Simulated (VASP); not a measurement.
## Potential calculation of AlGaP$_{2}$ (part 2 of 2)

Continued. System: AlGaP$_{2}$ (interface cell, 16 atoms in the cell). Method: Kohn-Sham DFT of a periodic cell, LDA, VASP PAW LDA potentials, recommended, no spin polarisation (VASP 6.6.1); cutoff 220 eV, 3×2×1 k-mesh, Gaussian smearing of 0.05 eV. 

Geometry of the input (Å; fractional positions):
```
3.8624  0.0000  0.0000
0.0000  5.4623  0.0000
0.0000  0.0000  14.8234
Al 0.0000  0.9967  0.0001
Al 0.5000  0.4970  0.1255
Al 0.0000  0.9971  0.2512
Al 0.5000  0.4969  0.3769
P  0.0000  0.2531  0.1256
P  0.5000  0.7528  0.0000
P  0.0000  0.2525  0.3770
P  0.5000  0.7530  0.2511
P  0.0000  0.2531  0.6265
P  0.5000  0.7535  0.5021
P  0.0000  0.2539  0.8752
P  0.5000  0.7532  0.7511
Ga 0.0000  0.9970  0.5021
Ga 0.5000  0.4968  0.6266
Ga 0.0000  0.9967  0.7509
Ga 0.5000  0.4967  0.8752
```

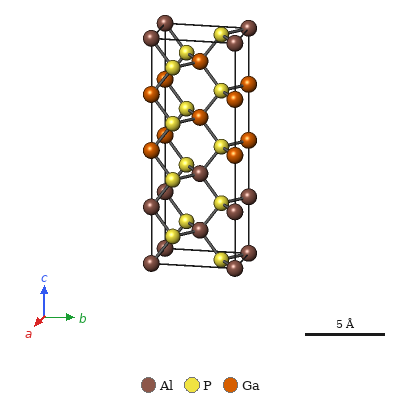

The structure (ball-and-stick view of the cell of the calculation, seen slightly off an axis). An atom can appear more than once, as a periodic image.

### Parts of OUTCAR, continued
```
 k-point     1 :       0.0000    0.0000    0.0000
  band No.  band energies     occupation
      1     -10.0160      2.00000
      2      -9.9969      2.00000
      3      -9.9637      2.00000
      4      -9.9543      2.00000
      5      -9.9348      2.00000
      6      -9.9151      2.00000
      7      -9.9080      2.00000
      8      -9.9011      2.00000
      9      -9.8923      2.00000
     10      -9.8627      2.00000
     11      -9.8597      2.00000
     12      -9.8441      2.00000
     13      -9.8304      2.00000
     14      -9.8284      2.00000
     15      -9.8235      2.00000
     16      -9.8175      2.00000
     17      -9.8117      2.00000
     18      -9.8077      2.00000
     19      -9.8006      2.00000
     20      -9.7832      2.00000
     21      -7.4851      2.00000
     22      -6.8681      2.00000
     23      -6.7541      2.00000
     24      -5.4690      2.00000
     25      -5.4435      2.00000
     26      -4.6387      2.00000
     27      -4.5477      2.00000
     28      -4.5257      2.00000
     29      -1.8542      2.00000
     30      -1.3033      2.00000
     31      -0.8196      2.00000
     32      -0.1356      2.00000
     33      -0.0041      2.00000
     34       1.0478      2.00000
     35       1.0488      2.00000
     36       1.5241      2.00000
     37       1.5308      2.00000
     38       2.1929      2.00000
     39       2.4568      2.00000
     40       2.4730      2.00000
     41       2.6523      2.00000
     42       2.6570      2.00000
     43       2.7432      2.00000
     44       3.6048      2.00000
     45       3.6271      2.00000
     46       3.7248      2.00000
     47       3.7302      2.00000
     48       4.4448      2.00000
     49       4.5865      2.00000
     50       4.8140      2.00000
     51       4.8804      2.00000
     52       5.1375      2.00000
     53       6.1677      0.00000
     54       6.7981      0.00000
     55       6.8067      0.00000
     56       7.1722      0.00000
     57       7.3203      0.00000
     58       7.9596      0.00000
     59       8.1274      0.00000
     60       8.4638      0.00000
     61       8.4957      0.00000
     62       8.7574      0.00000
     63       9.0160      0.00000
     64       9.1496      0.00000

 k-point     2 :       0.3333    0.0000    0.0000
  band No.  band energies     occupation
      1     -10.0213      2.00000
      2     -10.0169      2.00000
      3      -9.9750      2.00000
      4      -9.9676      2.00000
      5      -9.9199      2.00000
      6      -9.9095      2.00000
      7      -9.8812      2.00000
      8      -9.8760      2.00000
      9      -9.8572      2.00000
     10      -9.8556      2.00000
     11      -9.8492      2.00000
     12      -9.8466      2.00000
     13      -9.8411      2.00000
     14      -9.8366      2.00000
     15      -9.8287      2.00000
     16      -9.8253      2.00000
     17      -9.8111      2.00000
     18      -9.8058      2.00000
     19      -9.7914      2.00000
     20      -9.7869      2.00000
     21      -6.5979      2.00000
     22      -6.0352      2.00000
     23      -5.9639      2.00000
     24      -4.8621      2.00000
     25      -4.8476      2.00000
     26      -4.8284      2.00000
     27      -4.5578      2.00000
     28      -4.5389      2.00000
     29      -1.5490      2.00000
     30      -1.4435      2.00000
     31      -0.9304      2.00000
     32      -0.4663      2.00000
     33      -0.4400      2.00000
     34       0.7731      2.00000
     35       0.7834      2.00000
     36       0.9102      2.00000
     37       1.2359      2.00000
     38       1.2405      2.00000
     39       1.3397      2.00000
     40       1.8141      2.00000
     41       1.8213      2.00000
     42       2.0805      2.00000
     43       2.0882      2.00000
     44       2.3087      2.00000
     45       2.3162      2.00000
     46       2.7575      2.00000
     47       2.8375      2.00000
     48       2.8451      2.00000
     49       3.0700      2.00000
     50       3.0750      2.00000
     51       3.4237      2.00000
     52       4.7186      2.00000
     53       6.8346      0.00000
     54       6.8517      0.00000
     55       7.0306      0.00000
     56       7.1122      0.00000
     57       7.4843      0.00000
     58       7.5878      0.00000
     59       7.7717      0.00000
     60       8.3285      0.00000
     61       8.3899      0.00000
     62       8.9434      0.00000
     63       8.9459      0.00000
     64       9.1526      0.00000

 k-point     3 :       0.0000    0.5000    0.0000
  band No.  band energies     occupation
      1      -9.9943      2.00000
      2      -9.9904      2.00000
      3      -9.9773      2.00000
      4      -9.9709      2.00000
      5      -9.9220      2.00000
      6      -9.9171      2.00000
      7      -9.8955      2.00000
      8      -9.8899      2.00000
      9      -9.8891      2.00000
     10      -9.8878      2.00000
     11      -9.8746      2.00000
     12      -9.8722      2.00000
     13      -9.8371      2.00000
     14      -9.8322      2.00000
     15      -9.8170      2.00000
     16      -9.8113      2.00000
     17      -9.8025      2.00000
     18      -9.8013      2.00000
     19      -9.7899      2.00000
     20      -9.7877      2.00000
     21      -6.4831      2.00000
     22      -6.4786      2.00000
     23      -5.9803      2.00000
     24      -5.9791      2.00000
     25      -5.8828      2.00000
     26      -5.8798      2.00000
     27      -5.2702      2.00000
     28      -5.2681      2.00000
     29      -1.4653      2.00000
     30      -1.4648      2.00000
     31       0.0713      2.00000
     32       0.0718      2.00000
     33       0.1538      2.00000
     34       0.1542      2.00000
     35       1.4701      2.00000
     36       1.4709      2.00000
     37       3.1301      2.00000
     38       3.1352      2.00000
     39       3.2351      2.00000
     40       3.2371      2.00000
     41       3.2482      2.00000
     42       3.2487      2.00000
     43       3.4332      2.00000
     44       3.4347      2.00000
     45       3.4584      2.00000
     46       3.4608      2.00000
     47       3.6497      2.00000
     48       3.6505      2.00000
     49       3.7821      2.00000
     50       3.7825      2.00000
     51       3.8352      2.00000
     52       3.8387      2.00000
     53       6.8070      0.00000
     54       6.8081      0.00000
     55       7.2482      0.00000
     56       7.2501      0.00000
     57       7.8207      0.00000
     58       7.8216      0.00000
     59       7.9001      0.00000
     60       7.9021      0.00000
     61       8.7311      0.00000
     62       8.7339      0.00000
     63       9.3326      0.00000
     64       9.3364      0.00000

 k-point     4 :       0.3333    0.5000    0.0000
  band No.  band energies     occupation
      1      -9.9902      2.00000
      2      -9.9873      2.00000
      3      -9.9661      2.00000
      4      -9.9606      2.00000
      5      -9.9203      2.00000
      6      -9.9149      2.00000
      7      -9.8911      2.00000
      8      -9.8883      2.00000
      9      -9.8776      2.00000
     10      -9.8768      2.00000
     11      -9.8518      2.00000
     12      -9.8516      2.00000
     13      -9.8268      2.00000
     14      -9.8213      2.00000
     15      -9.8176      2.00000
     16      -9.8118      2.00000
     17      -9.7978      2.00000
     18      -9.7959      2.00000
     19      -9.7919      2.00000
     20      -9.7896      2.00000
     21      -5.8150      2.00000
     22      -5.8109      2.00000
     23      -5.3457      2.00000
     24      -5.3451      2.00000
     25      -5.3063      2.00000
     26      -5.3036      2.00000
     27      -4.6997      2.00000
     28      -4.6980      2.00000
     29      -1.2457      2.00000
     30      -1.2439      2.00000
     31      -1.0427      2.00000
     32      -1.0380      2.00000
     33      -0.3770      2.00000
     34      -0.3718      2.00000
     35      -0.3374      2.00000
     36      -0.3354      2.00000
     37       1.2802      2.00000
     38       1.2838      2.00000
     39       1.6147      2.00000
     40       1.6148      2.00000
     41       1.6360      2.00000
     42       1.6385      2.00000
     43       2.4548      2.00000
     44       2.4555      2.00000
     45       3.4864      2.00000
     46       3.4873      2.00000
     47       3.5328      2.00000
     48       3.5337      2.00000
     49       3.5869      2.00000
     50       3.5882      2.00000
     51       4.0356      2.00000
     52       4.0359      2.00000
     53       7.7274      0.00000
     54       7.7304      0.00000
     55       8.1145      0.00000
     56       8.1158      0.00000
     57       8.2285      0.00000
     58       8.2322      0.00000
     59       8.7328      0.00000
     60       8.7354      0.00000
     61       9.3065      0.00000
     62       9.3069      0.00000
     63       9.3848      0.00000
     64       9.3864      0.00000

------------------------ aborting loop because EDIFF is reached ----------------------------------------

  FORCE on cell =-STRESS in cart. coord.  units (eV):
  Direction    XX          YY          ZZ          XY          YZ          ZX
  --------------------------------------------------------------------------------------
  -------------------------------------------------------------------------------------
  Total      -14.9331559    -17.4343976     -5.3540796      0.0000000      0.0009339      0.0000000
  in kB      -76.5030265    -89.3169660    -27.4291177      0.0000000      0.0047845      0.0000000
  external PRESSURE =     -64.4163701 kB  Pullay stress =       0.0000000 kB

 VOLUME and BASIS-vectors are now :
 -----------------------------------------------------------------------------
  energy-cutoff  :      220.00
  volume of cell :      312.74
      direct lattice vectors                 reciprocal lattice vectors
     3.862426684  0.000000000  0.000000000     0.258904591  0.000000000  0.000000000
     0.000000000  5.462296200  0.000000000     0.000000000  0.183073192  0.000000000
     0.000000000  0.000000000 14.823408292     0.000000000  0.000000000  0.067460869

 POSITION                                       TOTAL-FORCE (eV/Angst)
 -----------------------------------------------------------------------------------
      0.00000      5.44420      0.00154         0.000000      0.004904     -0.002320
      1.93121      2.71482      1.86107         0.000000      0.001772      0.005742
      0.00000      5.44655      3.72386         0.000000      0.001001      0.009960
      1.93121      2.71442      5.58640         0.000000     -0.000220      0.009488
      0.00000      1.38233      1.86237         0.000000     -0.001200      0.006008
      1.93121      4.11195      0.00047         0.000000     -0.009290     -0.013018
      0.00000      1.37914      5.58797         0.000000     -0.002136      0.017884
      1.93121      4.11312      3.72229         0.000000     -0.001941      0.012190
      0.00000      1.38270      9.28652         0.000000     -0.004442     -0.006829
      1.93121      4.11611      7.44299         0.000000      0.003371      0.008014
      0.00000      1.38664     12.97342         0.000000     -0.004455     -0.017305
      1.93121      4.11417     11.13345         0.000000     -0.003939     -0.014829
      0.00000      5.44569      7.44318         0.000000     -0.000996      0.009785
      1.93121      2.71374      9.28840         0.000000      0.006261     -0.002127
      0.00000      5.44430     11.13125         0.000000      0.006879     -0.008159
      1.93121      2.71309     12.97350         0.000000      0.004431     -0.014485
 -----------------------------------------------------------------------------------
    total drift:                               -0.000000     -0.004719      0.009083

  FREE ENERGIE OF THE ION-ELECTRON SYSTEM (eV)
  ---------------------------------------------------
  free  energy   TOTEN  =       -85.6364369163 eV

  energy  without entropy=      -85.6364369163  energy(sigma->0) =      -85.63643692
```

### CONTCAR
```
AlGaP2
   1.00000000000000
     3.8624266838999999    0.0000000000000000    0.0000000000000000
     0.0000000000000000    5.4622961999999999    0.0000000000000000
     0.0000000000000000    0.0000000000000000   14.8234082919999999
  Al              P               Ga
     4     8     4
Direct
     0.0000000000000000    0.9966868041166776    0.0001036236236658
     0.5000000000000000    0.4970103750909445    0.1255496448785394
     0.0000000000000000    0.9971165976210230    0.2512147580194082
     0.5000000000000000    0.4969375381671455    0.3768635376225333
     0.0000000000000000    0.2530669901221003    0.1256373373806809
     0.5000000000000000    0.7527881801193459    0.0000314065182252
     0.0000000000000000    0.2524836001540223    0.3769693735383299
     0.5000000000000000    0.7530023797341912    0.2511086643691272
     0.0000000000000000    0.2531361921680997    0.6264769643542820
     0.5000000000000000    0.7535497438661878    0.5021108834919872
     0.0000000000000000    0.2538564385575768    0.8751980018559706
     0.5000000000000000    0.7531935689430895    0.7510724017261268
     0.0000000000000000    0.9969591219916012    0.5021237059038057
     0.5000000000000000    0.4968131656595531    0.6266036929273255
     0.0000000000000000    0.9967059603789394    0.7509240769828978
     0.5000000000000000    0.4966933433095022    0.8752036484071013

  0.00000000E+00  0.00000000E+00  0.00000000E+00
  0.00000000E+00  0.00000000E+00  0.00000000E+00
  0.00000000E+00  0.00000000E+00  0.00000000E+00
  0.00000000E+00  0.00000000E+00  0.00000000E+00
  0.00000000E+00  0.00000000E+00  0.00000000E+00
  0.00000000E+00  0.00000000E+00  0.00000000E+00
  0.00000000E+00  0.00000000E+00  0.00000000E+00
  0.00000000E+00  0.00000000E+00  0.00000000E+00
  0.00000000E+00  0.00000000E+00  0.00000000E+00
  0.00000000E+00  0.00000000E+00  0.00000000E+00
  0.00000000E+00  0.00000000E+00  0.00000000E+00
  0.00000000E+00  0.00000000E+00  0.00000000E+00
  0.00000000E+00  0.00000000E+00  0.00000000E+00
  0.00000000E+00  0.00000000E+00  0.00000000E+00
  0.00000000E+00  0.00000000E+00  0.00000000E+00
  0.00000000E+00  0.00000000E+00  0.00000000E+00
```

### Summary

- outcome: converged
- electrons treated: 104
- free energy: −85.6364 eV
- gap on the k-point mesh: 1.03 eV
- largest force (length of the vector): 0.018 eV/Å
- wall time: 6 s (CPU time 26 s)
- peak memory: 0.13 GiB

Hardware: 8 MPI ranks of Intel Xeon 6975P-C (Granite Rapids). The host was shared with other jobs.

Checking the settings:

There is a fault in the input of the VASP run above. ENCUT = 220 eV lies below the default cutoff (ENMAX) of the Ga_d potential. An incomplete basis shows most in the stress, where it acts as a false pressure (Pulay stress), and so also in a relaxed cell. The usual choice for stresses is about 1.3 times the largest ENMAX.

So the calculation was run again with this line in the INCAR, and nothing else changed:

```
ENCUT = 380
```

|  | first run | second run |
| --- | --- | --- |
| pressure (GPa) | -6.44 | 1.63 |
| gap on the k mesh (eV) | 1.03 | 1.02 |
| largest force on an atom (eV/Å) | 0.018 | 0.018 |

With the change the pressure rises by 8.07 GPa. As far as this setting goes, the second run's values are the better ones. The other settings and the input cell are as before, and weren't tested.

Both runs used VASP 6.6.1, the later one in a build with local bug fixes that don't change this comparison. The second took 76 s on one core of an Intel Xeon Platinum 8375C, on a shared host.

The run was launched with:

```sh
cat potpaw_LDA.64/Al/POTCAR potpaw_LDA.64/P/POTCAR potpaw_LDA.64/Ga_d/POTCAR > POTCAR
mpirun -np 8 vasp_std > vasp.out
```
